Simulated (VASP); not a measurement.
## Run report: MgO, geometry relaxation (part 2 of 2)

MgO (2 atoms in the cell); Kohn-Sham DFT of a periodic cell, LDA, VASP PAW LDA potentials, recommended, no spin polarisation (VASP 6.6.1); cutoff 350 eV, 6×6×6 k-mesh, Gaussian smearing of 0.02 eV. The structure derives from an entry of the Crystallography Open Database.

Geometry of the input (Å; fractional positions):
```
0.0000  2.0105  2.0105
2.0105  0.0000  2.0105
2.0105  2.0105  -0.0000
Mg 0.0000  0.0000  0.0000
O  0.5000  0.5000  0.5000
```

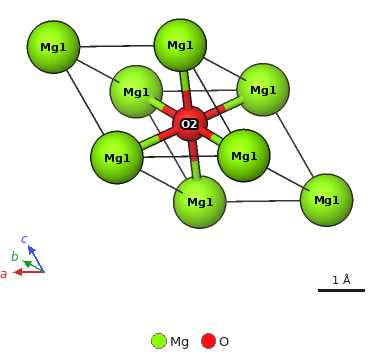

**Figure 1.** The geometry at step 3, counting from 0 (ball-and-stick view of the cell of the calculation, seen at an oblique angle; atoms are numbered from 1 in the order of the input).

**Parts of OUTCAR, continued**
```
 -----------------------------------------------------------------------------
  energy-cutoff  :      350.00
  volume of cell :       16.25
      direct lattice vectors                 reciprocal lattice vectors
     0.000000000  2.010459247  2.010459247    -0.248699396  0.248699396  0.248699396
     2.010459247  0.000000000  2.010459247     0.248699396 -0.248699396  0.248699396
     2.010459247  2.010459247  0.000000000     0.248699396  0.248699396 -0.248699396

 POSITION                                       TOTAL-FORCE (eV/Angst)
 -----------------------------------------------------------------------------------
      0.00000      0.00000      0.00000        -0.000000     -0.000000      0.000000
      2.01046      2.01046      2.01046         0.000000      0.000000     -0.000000
 -----------------------------------------------------------------------------------
    total drift:                               -0.000000     -0.000000     -0.000000

  FREE ENERGIE OF THE ION-ELECTRON SYSTEM (eV)
  ---------------------------------------------------
  free  energy   TOTEN  =       -13.4152557254 eV

  energy  without entropy=      -13.4152557254  energy(sigma->0) =      -13.41525573

  enthalpy is  TOTEN    =       -12.1979869510 eV   P V=        1.2172687744

--------------------------------------- Ionic step        2  -------------------------------------------

 number of electron       8.0000005 magnetization

------------------------ aborting loop because EDIFF is reached ----------------------------------------

  FORCE on cell =-STRESS in cart. coord.  units (eV):
  Direction    XX          YY          ZZ          XY          YZ          ZX
  --------------------------------------------------------------------------------------
  -------------------------------------------------------------------------------------
  Total        2.6645201      2.6645201      2.6645201      0.0000000      0.0000000      0.0000000
  in kB      282.3116019    282.3116019    282.3116019      0.0000000      0.0000000      0.0000000
  external PRESSURE =     162.3116019 kB  Pullay stress =     120.0000000 kB

 VOLUME and BASIS-vectors are now :
 -----------------------------------------------------------------------------
  energy-cutoff  :      350.00
  volume of cell :       15.12
      direct lattice vectors                 reciprocal lattice vectors
     0.000000000  1.962713705  1.962713705    -0.254749329  0.254749329  0.254749329
     1.962713705  0.000000000  1.962713705     0.254749329 -0.254749329  0.254749329
     1.962713705  1.962713705 -0.000000000     0.254749329  0.254749329 -0.254749329

 POSITION                                       TOTAL-FORCE (eV/Angst)
 -----------------------------------------------------------------------------------
      1.96271      1.96271     -0.00000        -0.000000     -0.000000      0.000000
      1.96271      1.96271      1.96271         0.000000      0.000000     -0.000000
 -----------------------------------------------------------------------------------
    total drift:                               -0.000000     -0.000000     -0.000000

  FREE ENERGIE OF THE ION-ELECTRON SYSTEM (eV)
  ---------------------------------------------------
  free  energy   TOTEN  =       -13.3116918707 eV

  energy  without entropy=      -13.3116918706  energy(sigma->0) =      -13.31169187

  enthalpy is  TOTEN    =       -12.1791049958 eV   P V=        1.1325868749

--------------------------------------- Ionic step        3  -------------------------------------------

 number of electron       8.0000012 magnetization

------------------------ aborting loop because EDIFF is reached ----------------------------------------

  FORCE on cell =-STRESS in cart. coord.  units (eV):
  Direction    XX          YY          ZZ          XY          YZ          ZX
  --------------------------------------------------------------------------------------
  -------------------------------------------------------------------------------------
  Total        1.1713999      1.1713999      1.1713999     -0.0000000      0.0000000      0.0000000
  in kB      118.8000309    118.8000309    118.8000309     -0.0000000      0.0000000      0.0000000
  external PRESSURE =      -1.1999691 kB  Pullay stress =     120.0000000 kB

 VOLUME and BASIS-vectors are now :
 -----------------------------------------------------------------------------
  energy-cutoff  :      350.00
  volume of cell :       15.80
      direct lattice vectors                 reciprocal lattice vectors
     0.000000000  1.991543259  1.991543259    -0.251061581  0.251061581  0.251061581
     1.991543259  0.000000000  1.991543259     0.251061581 -0.251061581  0.251061581
     1.991543259  1.991543259 -0.000000000     0.251061581  0.251061581 -0.251061581

 POSITION                                       TOTAL-FORCE (eV/Angst)
 -----------------------------------------------------------------------------------
      0.00000      0.00000      0.00000         0.000000      0.000000      0.000000
      1.99154      1.99154      1.99154        -0.000000      0.000000     -0.000000
 -----------------------------------------------------------------------------------
    total drift:                               -0.000000     -0.000000     -0.000000

  FREE ENERGIE OF THE ION-ELECTRON SYSTEM (eV)
  ---------------------------------------------------
  free  energy   TOTEN  =       -13.3954030352 eV

  energy  without entropy=      -13.3954030352  energy(sigma->0) =      -13.39540304

  enthalpy is  TOTEN    =       -12.2121710736 eV   P V=        1.1832319616

--------------------------------------- Ionic step        4  -------------------------------------------

 number of electron       8.0000012 magnetization

------------------------ aborting loop because EDIFF is reached ----------------------------------------

  FORCE on cell =-STRESS in cart. coord.  units (eV):
  Direction    XX          YY          ZZ          XY          YZ          ZX
  --------------------------------------------------------------------------------------
  -------------------------------------------------------------------------------------
  Total        1.1888050      1.1888050      1.1888050      0.0000000     -0.0000000      0.0000000
  in kB      120.6339413    120.6339413    120.6339413      0.0000000     -0.0000000      0.0000000
  external PRESSURE =       0.6339413 kB  Pullay stress =     120.0000000 kB

 VOLUME and BASIS-vectors are now :
 -----------------------------------------------------------------------------
  energy-cutoff  :      350.00
  volume of cell :       15.79
      direct lattice vectors                 reciprocal lattice vectors
     0.000000000  1.991164939  1.991164939    -0.251109283  0.251109283  0.251109283
     1.991164939  0.000000000  1.991164939     0.251109283 -0.251109283  0.251109283
     1.991164939  1.991164939 -0.000000000     0.251109283  0.251109283 -0.251109283

 POSITION                                       TOTAL-FORCE (eV/Angst)
 -----------------------------------------------------------------------------------
      1.99116      1.99116     -0.00000        -0.000000      0.000000     -0.000000
      1.99116      1.99116      1.99116         0.000000     -0.000000      0.000000
 -----------------------------------------------------------------------------------
    total drift:                               -0.000000     -0.000000     -0.000000

  FREE ENERGIE OF THE ION-ELECTRON SYSTEM (eV)
  ---------------------------------------------------
  free  energy   TOTEN  =       -13.3947296852 eV

  energy  without entropy=      -13.3947296852  energy(sigma->0) =      -13.39472969

  enthalpy is  TOTEN    =       -12.2121719072 eV   P V=        1.1825577780

--------------------------------------- Ionic step        5  -------------------------------------------

 number of electron       8.0000012 magnetization

------------------------ aborting loop because EDIFF is reached ----------------------------------------

  FORCE on cell =-STRESS in cart. coord.  units (eV):
  Direction    XX          YY          ZZ          XY          YZ          ZX
  --------------------------------------------------------------------------------------
  -------------------------------------------------------------------------------------
  Total        1.1761401      1.1761401      1.1761401      0.0000000     -0.0000000      0.0000000
  in kB      119.3012530    119.3012530    119.3012530      0.0000000     -0.0000000      0.0000000
  external PRESSURE =      -0.6987470 kB  Pullay stress =     120.0000000 kB

 VOLUME and BASIS-vectors are now :
 -----------------------------------------------------------------------------
  energy-cutoff  :      350.00
  volume of cell :       15.80
      direct lattice vectors                 reciprocal lattice vectors
    -0.000000000  1.991429233  1.991429233    -0.251075957  0.251075957  0.251075957
     1.991429233 -0.000000000  1.991429233     0.251075957 -0.251075957  0.251075957
     1.991429233  1.991429233  0.000000000     0.251075957  0.251075957 -0.251075957

 POSITION                                       TOTAL-FORCE (eV/Angst)
 -----------------------------------------------------------------------------------
      1.99143     -0.00000      1.99143         0.000000     -0.000000     -0.000000
      1.99143      1.99143      1.99143         0.000000      0.000000      0.000000
 -----------------------------------------------------------------------------------
    total drift:                               -0.000000     -0.000000     -0.000000

  FREE ENERGIE OF THE ION-ELECTRON SYSTEM (eV)
  ---------------------------------------------------
  free  energy   TOTEN  =       -13.3952013082 eV

  energy  without entropy=      -13.3952013082  energy(sigma->0) =      -13.39520131

  enthalpy is  TOTEN    =       -12.2121725740 eV   P V=        1.1830287342

--------------------------------------- Ionic step        6  -------------------------------------------

 number of electron       8.0000012 magnetization

 Free energy of the ion-electron system (eV)
  ---------------------------------------------------
  ext. energy  EPLUGINS =         0.00000000
  ---------------------------------------------------
  free energy    TOTEN  =       -13.39504874 eV

  energy without entropy =      -13.39504874  energy(sigma->0) =      -13.39504874

 E-fermi :   4.4117     XC(G=0): -12.4260

 val. band max:        4.2348203387   @ k =   0.0000   0.0000   0.0000
 cond. band min:      10.7288921737   @ k =   0.0000   0.0000   0.0000
 fundamental gap:      6.4940718350
 Fermi energy:         4.4116599848

 k-point     1 :       0.0000    0.0000    0.0000
  band No.  band energies     occupation
      1     -13.7301      2.00000
      2       4.2348      2.00000
      3       4.2348      2.00000
      4       4.2348      2.00000
      5      10.7289      0.00000
      6      20.7149      0.00000
      7      20.7149      0.00000
      8      20.7149      0.00000

 k-point     2 :       0.1667    0.0000    0.0000
  band No.  band energies     occupation
      1     -13.3399      2.00000
      2       2.5891      2.00000
      3       4.0030      2.00000
      4       4.0030      2.00000
      5      12.1036      0.00000
      6      18.4043      0.00000
      7      21.4796      0.00000
      8      21.4796      0.00000

 k-point     3 :       0.3333    0.0000    0.0000
  band No.  band energies     occupation
      1     -12.4357      2.00000
      2      -0.0266      2.00000
      3       3.5777      2.00000
      4       3.5777      2.00000
      5      13.1791      0.00000
      6      17.9449      0.00000
      7      22.1852      0.00000
      8      22.1852      0.00000

 k-point     4 :       0.5000    0.0000    0.0000
  band No.  band energies     occupation
      1     -11.8917      2.00000
      2      -1.2486      2.00000
      3       3.3662      2.00000
      4       3.3662      2.00000
      5      13.1105      0.00000
      6      18.6904      0.00000
      7      22.0675      0.00000
      8      22.0675      0.00000

 k-point     5 :       0.1667    0.1667    0.0000
  band No.  band energies     occupation
      1     -13.2214      2.00000
      2       2.4978      2.00000
      3       3.7660      2.00000
      4       3.7660      2.00000
      5      12.6310      0.00000
      6      17.2940      0.00000
      7      22.0473      0.00000
      8      22.0473      0.00000

 [... the levels of 10 k-points are left out ...]

 k-point    16 :      -0.3333    0.5000    0.1667
  band No.  band energies     occupation
      1     -11.4991      2.00000
      2      -0.0342      2.00000
      3       1.5143      2.00000
      4       2.2247      2.00000
      5      15.2808      0.00000
      6      17.5117      0.00000
      7      18.1611      0.00000
      8      22.9657      0.00000

------------------------ aborting loop because EDIFF is reached ----------------------------------------

  FORCE on cell =-STRESS in cart. coord.  units (eV):
  Direction    XX          YY          ZZ          XY          YZ          ZX
  --------------------------------------------------------------------------------------
  -------------------------------------------------------------------------------------
  Total        1.1823721      1.1823721      1.1823721      0.0000000      0.0000000      0.0000000
  in kB      119.9488963    119.9488963    119.9488963      0.0000000      0.0000000      0.0000000
  external PRESSURE =      -0.0511037 kB  Pullay stress =     120.0000000 kB

 VOLUME and BASIS-vectors are now :
 -----------------------------------------------------------------------------
  energy-cutoff  :      350.00
  volume of cell :       15.79
      direct lattice vectors                 reciprocal lattice vectors
    -0.000000000  1.991343443  1.991343443    -0.251086774  0.251086774  0.251086774
     1.991343443 -0.000000000  1.991343443     0.251086774 -0.251086774  0.251086774
     1.991343443  1.991343443  0.000000000     0.251086774  0.251086774 -0.251086774

 POSITION                                       TOTAL-FORCE (eV/Angst)
 -----------------------------------------------------------------------------------
      1.99134      1.99134      0.00000         0.000000      0.000000      0.000000
      1.99134      1.99134      1.99134        -0.000000     -0.000000     -0.000000
 -----------------------------------------------------------------------------------
    total drift:                               -0.000000     -0.000000     -0.000000

  FREE ENERGIE OF THE ION-ELECTRON SYSTEM (eV)
  ---------------------------------------------------
  free  energy   TOTEN  =       -13.3950487446 eV

  energy  without entropy=      -13.3950487446  energy(sigma->0) =      -13.39504874

  enthalpy is  TOTEN    =       -12.2121728970 eV   P V=        1.1828758476

 reached required accuracy - stopping structural energy minimisation
```

**CONTCAR**
```
MgO
   1.00000000000000
    -0.0000000000000000    1.9913434427223640    1.9913434427223640
     1.9913434427223640   -0.0000000000000000    1.9913434427223640
     1.9913434427223640    1.9913434427223640    0.0000000000000000
  Mg              O
     1     1
Direct
     0.0000000000000000    0.0000000000000000    1.0000000000000000
     0.5000000000000000    0.5000000000000000    0.5000000000000000

  0.00000000E+00  0.00000000E+00  0.00000000E+00
  0.00000000E+00  0.00000000E+00  0.00000000E+00
```

**Trajectory as extended XYZ (Å, eV, eV/Å), 6 frames, from step=0 to step=5**
```
2
Lattice="0.0000 2.0105 2.0105 2.0105 0.0000 2.0105 2.0105 2.0105 0.0000" Properties=species:S:1:pos:R:3:forces:R:3 step=0 energy=-13.41526
Mg    0.0000    0.0000    0.0000    0.0000   0.0000   0.0000
O     2.0105    2.0105    2.0105    0.0000   0.0000   0.0000
2
Lattice="0.0000 1.9627 1.9627 1.9627 0.0000 1.9627 1.9627 1.9627 -0.0000" Properties=species:S:1:pos:R:3:forces:R:3 step=1 energy=-13.31169
Mg    1.9627    1.9627    0.0000    0.0000   0.0000   0.0000
O     1.9627    1.9627    1.9627    0.0000   0.0000   0.0000
2
Lattice="0.0000 1.9915 1.9915 1.9915 0.0000 1.9915 1.9915 1.9915 -0.0000" Properties=species:S:1:pos:R:3:forces:R:3 step=2 energy=-13.39540
Mg    0.0000    0.0000    0.0000    0.0000   0.0000   0.0000
O     1.9915    1.9915    1.9915    0.0000   0.0000   0.0000
2
Lattice="0.0000 1.9912 1.9912 1.9912 0.0000 1.9912 1.9912 1.9912 -0.0000" Properties=species:S:1:pos:R:3:forces:R:3 step=3 energy=-13.39473
Mg    1.9912    1.9912    0.0000    0.0000   0.0000   0.0000
O     1.9912    1.9912    1.9912    0.0000   0.0000   0.0000
2
Lattice="-0.0000 1.9914 1.9914 1.9914 -0.0000 1.9914 1.9914 1.9914 0.0000" Properties=species:S:1:pos:R:3:forces:R:3 step=4 energy=-13.39520
Mg    1.9914    0.0000    1.9914    0.0000   0.0000   0.0000
O     1.9914    1.9914    1.9914    0.0000   0.0000   0.0000
2
Lattice="-0.0000 1.9913 1.9913 1.9913 -0.0000 1.9913 1.9913 1.9913 0.0000" Properties=species:S:1:pos:R:3:forces:R:3 step=5 energy=-13.39505
Mg    1.9913    1.9913    0.0000    0.0000   0.0000   0.0000
O     1.9913    1.9913    1.9913    0.0000   0.0000   0.0000
```

**Summary**

```csv
quantity,value
outcome,converged
space group (tolerance 0.01 Å),Fm-3m (225)
electrons treated,8
free energy,−13.3950 eV
Fermi energy,4.412 eV
gap on the k-point mesh,6.49 eV
pressure,11.99 GPa
final volume,15.79 Å³
largest force (length of the vector) at the end,under 0.001 eV/Å
final cell,"a = 2.816 Å, b = 2.816 Å, c = 2.816 Å, α = 60.00°, β = 60.00°, γ = 60.00°"
hardware,"1 thread of Intel Xeon (Granite Rapids), 64 GiB of memory available, shared host"
wall time,5.6 s
peak memory,0.12 GiB
```

The cell was relaxed to the target pressure of the input; what is minimised is then the enthalpy E + pV.

Checking the settings:

There is a fault in the input of the VASP run above. ENCUT = 350 eV lies below the default cutoff (ENMAX) of the O potential. An incomplete basis shows most in the stress, where it acts as a false pressure (Pulay stress), and so also in a relaxed cell. The usual choice for stresses is about 1.3 times the largest ENMAX.

So the calculation was run again with this line in the INCAR, all else as before:

```
ENCUT = 520
```

|  | first run | second run |
| --- | --- | --- |
| relaxed volume per atom (Å³) | 7.90 | 8.40 |
| relaxed length of the first cell vector (Å) | 2.816 | 2.874 |
| gap on the k mesh (eV) | 6.49 | 5.77 |

With the change the gap falls by 0.72 eV and the relaxed volume per atom grows by 0.50 Å³ (6.3 %). As far as this setting goes, the second run's values are the better ones. The other settings and the input cell are as before, and weren't tested.

Both runs used VASP 6.6.1, the later one in a build with local bug fixes that don't change this comparison. The second took 4.2 s on one core of an Intel Xeon 6975P-C, on a shared host.

The calculation was launched with:

```sh
cat potpaw_LDA.64/Mg/POTCAR potpaw_LDA.64/O/POTCAR > POTCAR
mpirun -np 1 vasp_std > vasp.out
```
